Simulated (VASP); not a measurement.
Run report: SiC3, geometry relaxation (part 1 of 3)

System: SiC3 (R3m, 4 atoms in the cell).
Method: Kohn-Sham DFT of a periodic cell, LDA, VASP PAW LDA potentials, recommended, no spin polarisation (VASP 6.6.1).

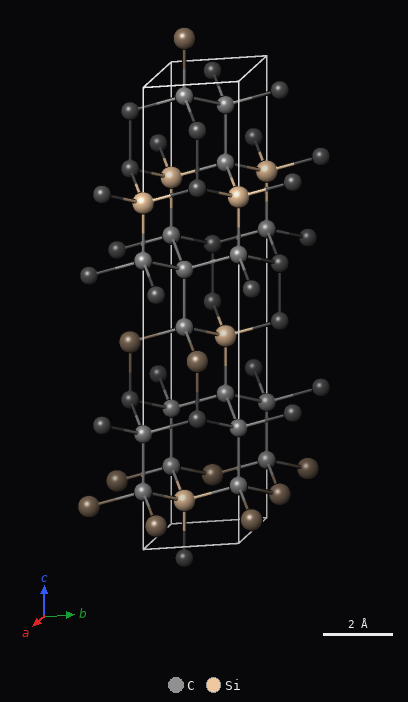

The starting structure (ball-and-stick view of the cell 3 times as large as that of the calculation, set on its symmetry axes, seen slightly off an axis; neighbours outside the cell are drawn fainter). Near neighbours in the crystal (not all of them lie inside the picture): C has 1 C at 1.75 Å and 3 Si at 1.75 Å; C has 3 C at 1.75 Å and 1 Si at 1.75 Å; C has 4 C at 1.75 Å; Si has 4 C at 1.75 Å.

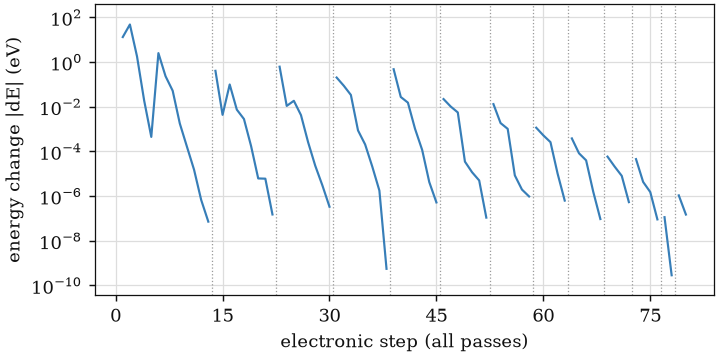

Convergence of the self-consistent field: energy change |dE| against the electronic step. Each stretch between dotted lines is the SCF of one geometry step of a relaxation. The 13 ionic steps take 2 to 13 electronic steps each. The density is held fixed in the first few steps, and dE rises again when its update begins.

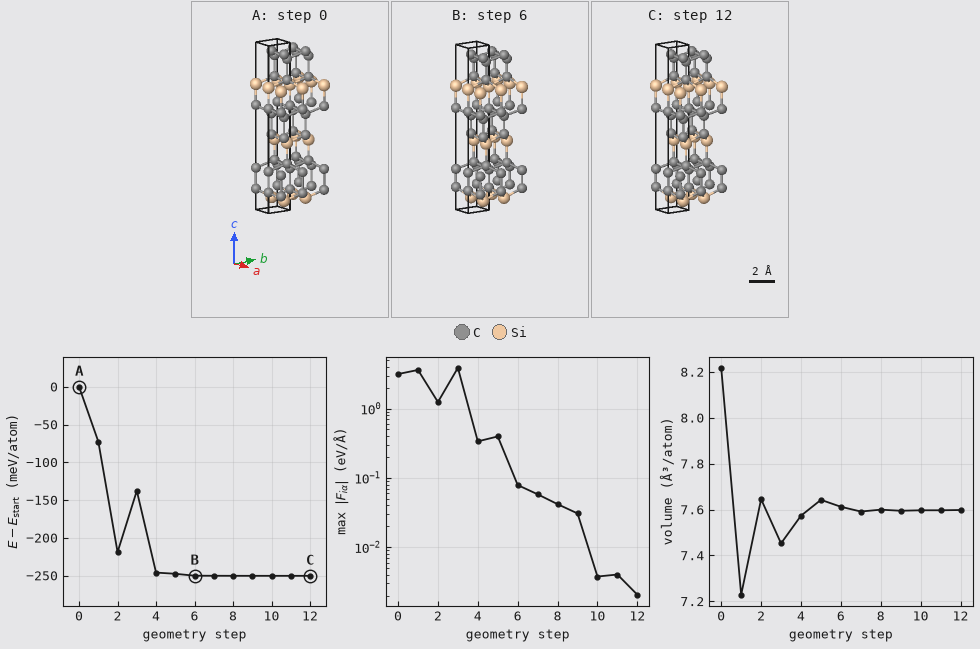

Frames of the relaxation (ball-and-stick view of the cell 3 times as large as that of the calculation, set on its symmetry axes, repeated 2 × 2 × 1, seen slightly off an axis) above the curves, on which the letters mark them (steps are counted from 0).

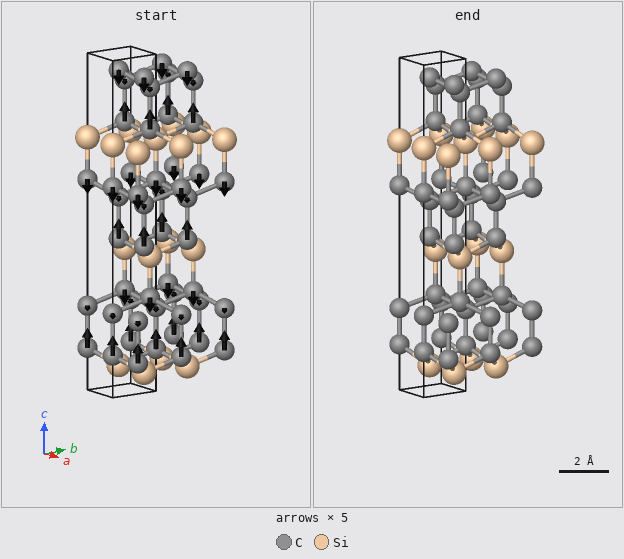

Before (left) and after (right) the relaxation, at one scale (ball-and-stick view of the cell 3 times as large as that of the calculation, set on its symmetry axes, repeated 2 × 2 × 1, seen slightly off an axis). The black arrows give the displacements (without the part carried along by the change of the cell), magnified 5 times. Over 12 geometry steps the energy falls by 250 meV per atom. The largest force component goes from 3.2 to 0.0021 eV/Å. C1 moves most relative to the cell: 0.17 Å. Largest moves by element: C 0.17 Å, Si 0.01 Å. The volume changes by −7.5 %, with a = b 2.854 → 2.763 Å (−3.2 %), c 13.981 → 13.790 Å (−1.4 %). Among the contacts that change: C1–C3 1.748 → 1.508 Å, C2–Si4 1.748 → 1.857 Å, C2–C3 1.748 → 1.671 Å, C1–Si4 1.748 → 1.757 Å. Among the angles that change: Si4–C1–Si4 109.5° → 103.7°, C1–Si4–C1 109.5° → 103.7°, C1–Si4–C2 109.5° → 114.8°. The space group stays R3m (No. 160). (Atoms are counted from 1 in the order of the input.)

The input and output of the run follow.

**INCAR**
```
SYSTEM = SiC3
  PREC = Accurate
  ENCUT = 300
  EDIFF = 1E-6
  ISMEAR = 0
  SIGMA = 0.02
  LREAL = .False.
  LASPH = .True.
  NELM = 60
  ALGO = Normal
  ISIF = 3
  LWAVE = .False.
  LCHARG = .False.
  GGA = CA
  IBRION = 2
  NSW = 40
  EDIFFG = -0.005
```

**KPOINTS**
```
Automatic mesh
0
Gamma
  5 5 5
  0 0 0
```

**POSCAR**
```
SiC3
1.0
    0.0000000000     -2.0179903000     -2.0179903000
   -2.0179903000      0.0000000000     -2.0179903000
    2.0179903000      2.0179903000     -4.0359806000
C Si
3 1
Direct
    0.8750000000      0.8750000000      0.3750000000
    0.3750000000      0.3750000000      0.8750000000
    0.7500000000      0.7500000000      0.7500000000
    0.2500000000      0.2500000000      0.2500000000
```

Command:
```bash
cat potpaw_LDA.64/C/POTCAR potpaw_LDA.64/Si/POTCAR > POTCAR
mpirun -np 1 vasp_std > vasp.out
```

**OSZICAR**
```
N       E                     dE             d eps       ncg     rms          rms(c)
DAV:   1     0.131363229397E+02    0.13136E+02   -0.57082E+03   456   0.791E+02
DAV:   2    -0.348329449058E+02   -0.47969E+02   -0.45359E+02   680   0.162E+02
DAV:   3    -0.366047684532E+02   -0.17718E+01   -0.17597E+01   604   0.311E+01
DAV:   4    -0.366236680667E+02   -0.18900E-01   -0.18884E-01   544   0.358E+00
DAV:   5    -0.366241135177E+02   -0.44545E-03   -0.44518E-03   600   0.475E-01    0.122E+01
DAV:   6    -0.341185507985E+02    0.25056E+01   -0.53280E+00   564   0.197E+01    0.553E+00
DAV:   7    -0.338863986020E+02    0.23215E+00   -0.11013E+00   556   0.848E+00    0.307E+00
DAV:   8    -0.338343497391E+02    0.52049E-01   -0.88103E-02   548   0.246E+00    0.837E-01
DAV:   9    -0.338325722529E+02    0.17775E-02   -0.10269E-02   596   0.932E-01    0.202E-01
DAV:  10    -0.338324090653E+02    0.16319E-03   -0.10776E-03   640   0.317E-01    0.684E-02
DAV:  11    -0.338323939341E+02    0.15131E-04   -0.18884E-04   560   0.115E-01    0.295E-02
DAV:  12    -0.338323932627E+02    0.67139E-06   -0.10241E-05   576   0.295E-02    0.774E-03
DAV:  13    -0.338323931910E+02    0.71670E-07   -0.10482E-06   340   0.100E-02
   1 F= -.33832393E+02 E0= -.33832393E+02  d E =-.338324E+02
       N       E                     dE             d eps       ncg     rms          rms(c)
DAV:   1    -0.342365388578E+02   -0.40415E+00   -0.26685E+02   456   0.147E+02    0.630E+00
DAV:   2    -0.342322174758E+02    0.43214E-02   -0.73838E+00   600   0.262E+01    0.242E+00
DAV:   3    -0.341333160864E+02    0.98901E-01   -0.58898E-01   528   0.643E+00    0.976E-01
DAV:   4    -0.341259240275E+02    0.73921E-02   -0.72904E-02   548   0.233E+00    0.646E-01
DAV:   5    -0.341231068003E+02    0.28172E-02   -0.45500E-03   576   0.571E-01    0.285E-01
DAV:   6    -0.341229335031E+02    0.17330E-03   -0.74861E-04   536   0.241E-01    0.113E-01
DAV:   7    -0.341229273482E+02    0.61548E-05   -0.40439E-05   560   0.554E-02    0.529E-02
DAV:   8    -0.341229213354E+02    0.60129E-05   -0.23240E-05   544   0.427E-02    0.892E-03
DAV:   9    -0.341229211854E+02    0.14992E-06   -0.27101E-06   412   0.155E-02
   2 F= -.34122921E+02 E0= -.34122921E+02  d E =-.290528E+00
       N       E                     dE             d eps       ncg     rms          rms(c)
DAV:   1    -0.347418660007E+02   -0.61894E+00   -0.54006E+01   456   0.644E+01    0.239E+00
DAV:   2    -0.347309912433E+02    0.10875E-01   -0.76149E-01   596   0.795E+00    0.120E+00
DAV:   3    -0.347125812846E+02    0.18410E-01   -0.43902E-02   552   0.190E+00    0.646E-01
DAV:   4    -0.347083752272E+02    0.42061E-02   -0.11759E-02   548   0.872E-01    0.162E-01
DAV:   5    -0.347081175309E+02    0.25770E-03   -0.64486E-04   572   0.222E-01    0.758E-02
DAV:   6    -0.347080946508E+02    0.22880E-04   -0.12899E-04   548   0.935E-02    0.407E-02
DAV:   7    -0.347080916281E+02    0.30228E-05   -0.81171E-06   560   0.284E-02    0.154E-02
DAV:   8    -0.347080912948E+02    0.33326E-06   -0.39748E-06   512   0.169E-02
   3 F= -.34708091E+02 E0= -.34708091E+02  d E =-.875698E+00
       N       E                     dE             d eps       ncg     rms          rms(c)
DAV:   1    -0.345054583412E+02    0.20263E+00   -0.61372E+01   476   0.705E+01    0.281E+00
DAV:   2    -0.344180935326E+02    0.87365E-01   -0.94515E-01   584   0.944E+00    0.122E+00
DAV:   3    -0.343844229221E+02    0.33671E-01   -0.10433E-01   528   0.328E+00    0.364E-01
DAV:   4    -0.343835539866E+02    0.86894E-03   -0.17343E-02   548   0.111E+00    0.287E-01
DAV:   5    -0.343833494682E+02    0.20452E-03   -0.69132E-04   564   0.247E-01    0.142E-01
DAV:   6    -0.343833284596E+02    0.21009E-04   -0.20107E-04   580   0.126E-01    0.315E-02
DAV:   7    -0.343833267023E+02    0.17573E-05   -0.15884E-05   556   0.418E-02    0.104E-02
DAV:   8    -0.343833267018E+02    0.55297E-09   -0.22525E-06   384   0.136E-02
   4 F= -.34383327E+02 E0= -.34383327E+02  d E =0.324765E+00
       N       E                     dE             d eps       ncg     rms          rms(c)
DAV:   1    -0.348602690819E+02   -0.47694E+00   -0.25369E+01   480   0.465E+01    0.180E+00
DAV:   2    -0.348329672544E+02    0.27302E-01   -0.40473E-01   588   0.592E+00    0.843E-01
DAV:   3    -0.348177247162E+02    0.15243E-01   -0.36979E-02   520   0.196E+00    0.307E-01
DAV:   4    -0.348166996474E+02    0.10251E-02   -0.76373E-03   580   0.745E-01    0.140E-01
DAV:   5    -0.348165829886E+02    0.11666E-03   -0.41791E-04   556   0.190E-01    0.470E-02
DAV:   6    -0.348165787830E+02    0.42055E-05   -0.64966E-05   580   0.734E-02    0.198E-02
DAV:   7    -0.348165782639E+02    0.51915E-06   -0.33401E-06   540   0.191E-02
   5 F= -.34816578E+02 E0= -.34816578E+02  d E =-.108487E+00
       N       E                     dE             d eps       ncg     rms          rms(c)
DAV:   1    -0.348385804302E+02   -0.22002E-01   -0.19887E+00   456   0.129E+01    0.679E-01
DAV:   2    -0.348283722362E+02    0.10208E-01   -0.36201E-02   592   0.174E+00    0.398E-01
DAV:   3    -0.348228272531E+02    0.55450E-02   -0.10303E-02   520   0.954E-01    0.757E-02
DAV:   4    -0.348228620848E+02   -0.34832E-04   -0.13574E-03   572   0.298E-01    0.449E-02
DAV:   5    -0.348228504030E+02    0.11682E-04   -0.28923E-05   572   0.497E-02    0.264E-02
DAV:   6    -0.348228454028E+02    0.50002E-05   -0.88602E-06   572   0.266E-02    0.392E-03
DAV:   7    -0.348228452945E+02    0.10831E-06   -0.10899E-06   312   0.961E-03
   6 F= -.34822845E+02 E0= -.34822845E+02  d E =-.626703E-02
       N       E                     dE             d eps       ncg     rms          rms(c)
DAV:   1    -0.348359020884E+02   -0.13057E-01   -0.37881E-01   460   0.567E+00    0.293E-01
DAV:   2    -0.348340500432E+02    0.18520E-02   -0.68576E-03   592   0.756E-01    0.172E-01
DAV:   3    -0.348330290464E+02    0.10210E-02   -0.20039E-03   544   0.424E-01    0.298E-02
DAV:   4    -0.348330374951E+02   -0.84487E-05   -0.25794E-04   560   0.132E-01    0.198E-02
DAV:   5    -0.348330355394E+02    0.19557E-05   -0.57446E-06   568   0.218E-02    0.114E-02
DAV:   6    -0.348330345789E+02    0.96057E-06   -0.15297E-06   356   0.120E-02
   7 F= -.34833035E+02 E0= -.34833035E+02  d E =-.164563E-01
       N       E                     dE             d eps       ncg     rms          rms(c)
DAV:   1    -0.348341861869E+02   -0.11506E-02   -0.89952E-02   520   0.267E+00    0.193E-01
DAV:   2    -0.348336638952E+02    0.52229E-03   -0.23356E-03   576   0.462E-01    0.927E-02
DAV:   3    -0.348334041833E+02    0.25971E-03   -0.40712E-04   580   0.198E-01    0.255E-02
DAV:   4    -0.348333940422E+02    0.10141E-04   -0.67133E-05   568   0.721E-02    0.990E-03
DAV:   5    -0.348333934154E+02    0.62683E-06   -0.57485E-06   572   0.213E-02
   8 F= -.34833393E+02 E0= -.34833393E+02  d E =-.358837E-03
       N       E                     dE             d eps       ncg     rms          rms(c)
DAV:   1    -0.348337754456E+02   -0.38140E-03   -0.13769E-02   520   0.104E+00    0.748E-02
DAV:   2    -0.348336931053E+02    0.82340E-04   -0.35733E-04   576   0.181E-01    0.365E-02
DAV:   3    -0.348336533474E+02    0.39758E-04   -0.63315E-05   580   0.779E-02    0.103E-02
DAV:   4    -0.348336517857E+02    0.15618E-05   -0.10642E-05   556   0.286E-02    0.383E-03
DAV:   5    -0.348336516919E+02    0.93729E-07   -0.81199E-07   316   0.845E-03
   9 F= -.34833652E+02 E0= -.34833652E+02  d E =-.617113E-03
       N       E                     dE             d eps       ncg     rms          rms(c)
DAV:   1    -0.348337103525E+02   -0.58567E-04   -0.18478E-02   504   0.123E+00    0.433E-02
DAV:   2    -0.348336894302E+02    0.20922E-04   -0.26705E-04   588   0.154E-01    0.196E-02
DAV:   3    -0.348336813884E+02    0.80418E-05   -0.24359E-05   556   0.466E-02    0.745E-03
DAV:   4    -0.348336808525E+02    0.53587E-06   -0.53364E-06   524   0.183E-02
  10 F= -.34833681E+02 E0= -.34833681E+02  d E =-.291606E-04
       N       E                     dE             d eps       ncg     rms          rms(c)
DAV:   1    -0.348337265112E+02   -0.45123E-04   -0.34610E-03   500   0.531E-01    0.182E-02
DAV:   2    -0.348337222131E+02    0.42981E-05   -0.51169E-05   596   0.675E-02    0.867E-03
DAV:   3    -0.348337206999E+02    0.15132E-05   -0.46945E-06   544   0.204E-02    0.331E-03
DAV:   4    -0.348337206097E+02    0.90245E-07   -0.97503E-07   308   0.803E-03
  11 F= -.34833721E+02 E0= -.34833721E+02  d E =-.689177E-04
       N       E                     dE             d eps       ncg     rms          rms(c)
DAV:   1    -0.348337205863E+02    0.11361E-06   -0.22031E-06   440   0.137E-02    0.101E-03
DAV:   2    -0.348337205860E+02    0.28490E-09   -0.24620E-08   240   0.152E-03
  12 F= -.34833721E+02 E0= -.34833721E+02  d E =-.688941E-04
       N       E                     dE             d eps       ncg     rms          rms(c)
DAV:   1    -0.348337216592E+02   -0.10729E-05   -0.66267E-05   456   0.788E-02    0.492E-03
DAV:   2    -0.348337215103E+02    0.14894E-06   -0.20608E-06   560   0.132E-02
  13 F= -.34833722E+02 E0= -.34833722E+02  d E =-.924250E-06
```

**Parts of OUTCAR**
```
SYSTEM = SiC3
   PREC = Accurate
   ENCUT = 300
   EDIFF = 1E-6
   ISMEAR = 0
   LREAL = .False.
   LASPH = .True.
   NELM = 60
   ISIF = 3
   GGA = CA
   IBRION = 2
   NSW = 40
   EDIFFG = -0.005

 ion  position               nearest neighbor table
   1  0.875  0.875  0.375-   3 1.75   4 1.75   4 1.75   4 1.75
   2  0.375  0.375  0.875-   3 1.75   4 1.75   3 1.75   3 1.75
   3  0.750  0.750  0.750-   2 1.75   2 1.75   1 1.75   2 1.75
   4  0.250  0.250  0.250-   1 1.75   1 1.75   1 1.75   2 1.75

  LATTYP: Found a trigonal (rhomboedric) cell.
 ALAT       =     4.9430465409
 COS(alpha) =     0.8333333333

  Lattice vectors:

 A1 = (   2.0179903000,   4.0359806000,  -2.0179903000)
 A2 = (   4.0359806000,   2.0179903000,  -2.0179903000)
 A3 = (   2.0179903000,   2.0179903000,  -4.0359806000)

Analysis of symmetry for initial positions (statically):
=====================================================================
 Subroutine PRICEL returns:
 Original cell was already a primitive cell.

 Routine SETGRP: Setting up the symmetry group for a
 trigonal (rhombohedral) supercell.

 Subroutine GETGRP returns: Found  6 space group operations
 (whereof  6 operations were pure point group operations)
 out of a pool of 12 trial point group operations.

The static configuration has the point symmetry C_3v.

Analysis of symmetry for dynamics (positions and initial velocities):
=====================================================================
 Subroutine PRICEL returns:
 Original cell was already a primitive cell.

 Routine SETGRP: Setting up the symmetry group for a
 trigonal (rhombohedral) supercell.

 Subroutine GETGRP returns: Found  6 space group operations
 (whereof  6 operations were pure point group operations)
 out of a pool of 12 trial point group operations.

The dynamic configuration has the point symmetry C_3v.

 Subroutine INISYM returns: Found  6 space group operations
 (whereof  6 operations are pure point group operations),
 and found     1 'primitive' translations

----------------------------------------------------------------------------------------

                                     Primitive cell

  volume of cell :      32.8713

  direct lattice vectors                    reciprocal lattice vectors
     0.000000000 -2.017990300 -2.017990300     0.123885630 -0.371656891 -0.123885630
    -2.017990300  0.000000000 -2.017990300    -0.371656891  0.123885630 -0.123885630
     2.017990300  2.017990300 -4.035980600     0.123885630  0.123885630 -0.123885630

  length of vectors
     2.853869251  2.853869251  4.943046541     0.410882152  0.410882152  0.214576206

  position of ions in fractional coordinates (direct lattice)
     0.875000000  0.875000000  0.375000000
     0.375000000  0.375000000  0.875000000
     0.750000000  0.750000000  0.750000000
     0.250000000  0.250000000  0.250000000

  ion indices of the primitive-cell ions
   primitive index   ion index
                 1           1
                 2           2
                 3           3
                 4           4

----------------------------------------------------------------------------------------

 KPOINTS: Automatic mesh
```

(Continued in part 2 of 3.)

Run time: the LDA cell relaxation behind this (4 atoms in its input) took 18 s of wall time on one MPI rank of Intel Xeon Platinum 8259CL (Skylake/Cascade Lake). The host was shared with other jobs, which can slow a run.

A second look at the settings:

A setting needs another look in the VASP run above. ENCUT = 300 eV lies below the default cutoff (ENMAX) of the C potential. An incomplete basis shows most in the stress, where it acts as a false pressure (Pulay stress), and so also in a relaxed cell. The usual choice for stresses is about 1.3 times the largest ENMAX.

The run was repeated with this line in the INCAR, all else as before:

```
ENCUT = 520
```

|  | first run | second run |
| --- | --- | --- |
| relaxed volume per atom (Å³) | 7.60 | 7.90 |
| relaxed length of the first cell vector (Å) | 2.763 | 2.804 |
| relaxed length of the third cell vector (Å) | 4.866 | 4.917 |
| gap on the k mesh (eV) | 1.32 | 1.44 |

With the change the relaxed volume per atom grows by 0.30 Å³ (3.9 %) and the gap rises by 0.12 eV. As far as this setting goes, the second run's values are the better ones. The other settings and the input cell are as before, and weren't tested. The table's cell vectors are those of the input file, which needn't be the axes named or drawn above.

Both runs used VASP 6.6.1, the later one in a build with local bug fixes that don't change this comparison. The second took 23 s on one core of an Intel Xeon 6975P-C, on a shared host.
